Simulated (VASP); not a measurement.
# Run report: AlB3P4, geometry relaxation (part 4 of 4)

AlB3P4 (P1, 8 atoms in the cell); Kohn-Sham DFT of a periodic cell, PBE, VASP PAW PBE potentials, recommended, no spin polarisation (VASP 6.6.1); cutoff 520 eV, 5×5×5 k-mesh, Gaussian smearing of 0.05 eV. The structure was built on a prototype by a generator; it need not be a known phase.

Geometry of the input (Å; fractional positions):
```
-2.4970  2.4510  4.9304
2.3367  -2.4963  4.8726
2.4691  2.4684  -4.9532
Al 0.9888  0.9688  0.9955
B  0.4917  0.4632  0.9873
B  0.7634  0.2915  0.5171
B  0.2540  0.7425  0.4755
P  0.1262  0.5718  0.9888
P  0.5641  0.0855  0.9504
P  0.8750  0.8725  0.4558
P  0.4058  0.4298  0.5210
```

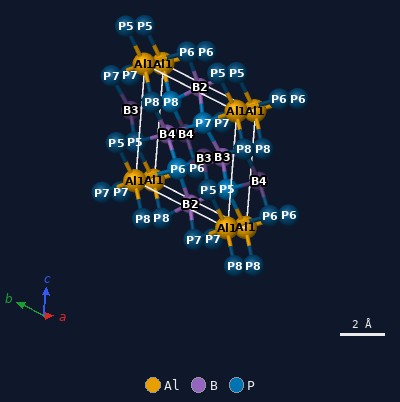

The geometry at step 15, counting from 0 (ball-and-stick view of the reduced cell, seen at an oblique angle; neighbours outside the cell are drawn fainter; atoms are numbered from 1 in the order of the input).

**Trajectory as extended XYZ, continued**
```
8
Lattice="-2.4038 2.4028 4.7782 2.4061 -2.4041 4.7783 2.4030 2.4038 -4.7786" Properties=species:S:1:pos:R:3:forces:R:3 step=14 energy=-47.60712
Al    2.3573    2.3855    4.7807    0.0282  -0.0074   0.0015
B     2.3588    2.3832    0.0018   -0.0024   0.0042  -0.0126
B    -0.0455    2.3819    2.3884   -0.0044   0.0025   0.0339
B     2.3604   -0.0205    2.3907   -0.0043  -0.0072   0.0230
P     3.4287    1.3116   -1.2855   -0.0057   0.0296  -0.0042
P     1.2855    3.4556   -1.2813    0.0099  -0.0089  -0.0340
P     1.0271    1.0500    6.0650    0.0086  -0.0008   0.0068
P     1.2905    1.3123    1.2883   -0.0297  -0.0121  -0.0145
8
Lattice="-2.4039 2.4026 4.7781 2.4047 -2.4036 4.7773 2.4038 2.4039 -4.7784" Properties=species:S:1:pos:R:3:forces:R:3 step=15 energy=-47.60731
Al    2.3585    2.3839    4.7801    0.0008  -0.0079  -0.0231
B     2.3585    2.3834    0.0008   -0.0019   0.0039   0.0048
B    -0.0457    2.3831    2.3896   -0.0007  -0.0040   0.0086
B     2.3589   -0.0196    2.3907   -0.0021  -0.0055   0.0008
P     3.4289    1.3132   -1.2852    0.0124  -0.0063   0.0050
P     1.2873    3.4549   -1.2836   -0.0069   0.0104   0.0032
P     1.0259    1.0506    6.0650   -0.0042  -0.0048  -0.0063
P     1.2883    1.3123    1.2872    0.0025   0.0142   0.0071
```

Run time: the PBE cell relaxation behind this (8 atoms in its input) took 9.6 min on 2 MPI ranks of AMD EPYC 7R13 (Zen 3). Command: `mpirun -np 2 vasp_std > vasp.out`. The host was shared with other jobs, which can slow a run.

Follow-up:

The output of the VASP run above holds a warning:

```
You have a (more or less) 'small supercell' and for smaller cells
it is recommended to use the reciprocal-space projection scheme!
The real-space optimization is not efficient for small cells and it
is also less accurate ...
Therefore, set LREAL=.FALSE. in the INCAR file.
```

LREAL = Auto evaluates the projectors on a real-space grid. That approximation is meant to save time in large cells, and LREAL = .FALSE. avoids its error.

The run was repeated with this line in the INCAR, all else as before:

```
LREAL = .FALSE.
```

The warning no longer appears.

|  | first run | second run |
| --- | --- | --- |
| energy per atom, σ → 0 (eV) | -5.9509 | -5.9506 |

Here the values hardly move, which could only be known by checking.

Both runs used VASP 6.6.1, the later one in a build with local bug fixes. The second took 6.5 min on one core of an Intel Xeon 6975P-C, on a shared host.
